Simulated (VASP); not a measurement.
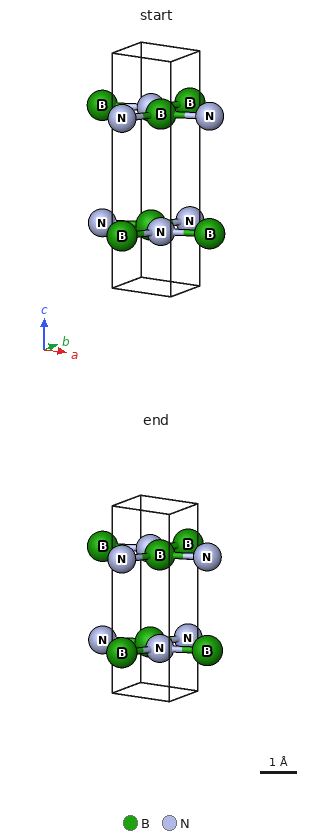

The structure of a crystal of BN (set up in P6_3/mmc) before (top) and after (bottom) a relaxation, at one scale.

Style: ball-and-stick. Shown: the cell of the calculation, slightly off an axis.

The run lets cell and atoms move.

These are results of Kohn-Sham DFT of a periodic cell, PBE with D3(BJ), VASP PAW PBE potentials, recommended (VASP 6.6.1), not measurements.

The input:
```
PREC = Accurate ; ENCUT = 250
EDIFF = 1E-7 ; ISMEAR = 0
SIGMA = 0.02 ; LREAL = False
LASPH = True ; NELM = 60
ALGO = Normal ; ISIF = 3
LWAVE = False ; LCHARG = False
GGA = PE ; IVDW = 12
IBRION = 2 ; NSW = 80
EDIFFG = -0.002
```

Command:
```bash
cat potpaw_PBE.64/B/POTCAR potpaw_PBE.64/N/POTCAR > POTCAR
mpirun -np 1 vasp_std > vasp.out
```

Question: Describe what moved and what it gained.

Answer: The energy falls by 406 meV per atom in 8 geometry steps. All forces vanish by symmetry, so only the cell relaxes. The pressure goes from −48.40 to −0.01 GPa. No atom moves by more than 0.005 Å relative to the cell. Cell: a = b 2.498 → 2.440 Å (−2.3 %), c 6.636 → 5.286 Å (−20.3 %). Volume −24.0 %. Some distances before and after: B–N 1.442 → 1.409 Å. The space group stays P6_3/mmc (No. 194). At step 1 the optimiser overshot: the energy rose above the start, and the next steps came back. The volume changes by over a tenth within one run on a fixed set of plane waves, so the end point should be relaxed again from the new cell. It ran on 1 thread of Intel(R) Xeon(R) Platinum 8488C (Sapphire Rapids), on a shared host.

Cost: the PBE+D3(BJ) cell relaxation behind this (4 atoms in its input) took 60 s of wall time on one MPI rank of Intel Xeon Platinum 8488C (Sapphire Rapids). The machine was shared with other jobs, which can slow a run.

Checking the settings:

A setting needs another look in the VASP run above. ENCUT = 250 eV lies below the default cutoff (ENMAX) of the N potential. An incomplete basis shows most in the stress, where it acts as a false pressure (Pulay stress), and so also in a relaxed cell. The usual choice for stresses is about 1.3 times the largest ENMAX.

The run was repeated with this line in the INCAR, all else as before:

```
ENCUT = 520
```

|  | first run | second run |
| --- | --- | --- |
| relaxed volume per atom (Å³) | 6.81 | 8.96 |
| relaxed length of the first cell vector (Å) | 2.440 | 2.507 |
| relaxed length of the third cell vector (Å) | 5.286 | 6.585 |
| gap on the k mesh (eV) | 4.13 | 4.27 |

With the change the relaxed volume per atom grows by 2.15 Å³ (32 %) and the gap rises by 0.14 eV. As far as this setting goes, the second run's values are the better ones. The other settings and the input cell are as before, and weren't tested.

Both runs used VASP 6.6.1, the later one in a build with local bug fixes that don't change this comparison. The second took 91 s on one core of an Intel Xeon 6975P-C, on a shared host.
